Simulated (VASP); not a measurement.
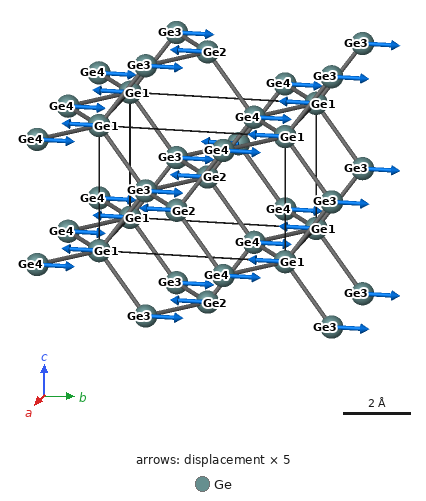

A relaxation of crystalline Ge (a generated structure, set up in Imma). The starting structure is drawn; blue arrows show the displacements (the part carried along by the change of the cell is left out), magnified 5 times.

A ball-and-stick model of the cell of the calculation, seen slightly off an axis.

The run lets the atoms and part of the cell move.

Method: VASP 6.6.1, Kohn-Sham DFT of a periodic cell, LDA, VASP PAW LDA potentials, recommended.

The input:
```
SYSTEM = Ge
  ALGO = Fast
  EDIFF = 1E-7
  EDIFFG = -0.01
  ENCUT = 220
  GGA = CA
  IBRION = 2
  ISIF = 3
  ISMEAR = 0
  LASPH = .TRUE.
  LATTICE_CONSTRAINTS = .FALSE. .FALSE. .TRUE.
  LCHARG = .FALSE.
  LREAL = .FALSE.
  LWAVE = .FALSE.
  NELM = 60
  NSW = 40
  PREC = Accurate
  SIGMA = 0.02
```

Command:
```bash
cat potpaw_LDA.64/Ge_d/POTCAR > POTCAR
mpirun -np 1 vasp_std > vasp.out
```

Describe the change and its energy.

After 36 geometry steps the energy has fallen by 2.983 eV per cell of the calculation. The largest force component goes from 0.4 to 0.0049 eV/Å. The pressure goes from −68.00 to −8.87 GPa. The largest moves relative to the cell, 0.24 Å, are those of Ge1, Ge2, Ge3 and Ge4. Ge3 goes along +b. Cell: a unchanged at 4.094 Å, b unchanged at 5.789 Å, c 3.918 → 2.949 Å (−24.7 %). Volume −24.7 %. Near-neighbour distances that change, for instance: Ge1–Ge4 2.507 → 2.268 Å, Ge1–Ge3 2.436 → 2.419 Å. Bond angles that change, for instance: Ge3–Ge1–Ge3 107.1° → 75.1°, Ge4–Ge1–Ge4 109.5° → 129.0°. The space group stays Imma (No. 74). At step 1 the optimiser overshot: the energy rose above the start, and later steps came back. The volume changes by over a tenth within one run on a fixed set of plane waves, so the end point should be relaxed again from the new cell.

Run time: the LDA cell relaxation behind this (4 atoms in its input) took 4.3 min on one MPI rank of AMD EPYC 7R13 (Zen 3). The host was shared, so the time is rough.

A second look at the settings:

There is a fault in the input of the VASP run above. ENCUT = 220 eV lies below the default cutoff (ENMAX) of the Ge_d potential. An incomplete basis shows most in the stress, where it acts as a false pressure (Pulay stress), and so also in a relaxed cell. The usual choice for stresses is about 1.3 times the largest ENMAX.

The run was repeated with this line in the INCAR, and nothing else changed:

```
ENCUT = 410
```

|  | first run | second run |
| --- | --- | --- |
| relaxed volume per atom (Å³) | 17.47 | 23.60 |
| relaxed length of the third cell vector (Å) | 2.949 | 3.984 |

With the change the relaxed volume per atom grows by 6.13 Å³ (35 %). As far as this setting goes, the second run's values are the better ones. The other settings and the input cell are as before, and weren't tested. The table's cell vectors are those of the input file, which needn't be the axes named or drawn above. Both runs hold part of the cell fixed (LATTICE_CONSTRAINTS).

Both runs used VASP 6.6.1, the later one in a build with local bug fixes that don't change this comparison. The second took 39 s on one core of an Intel Xeon 6975P-C, on a shared host.
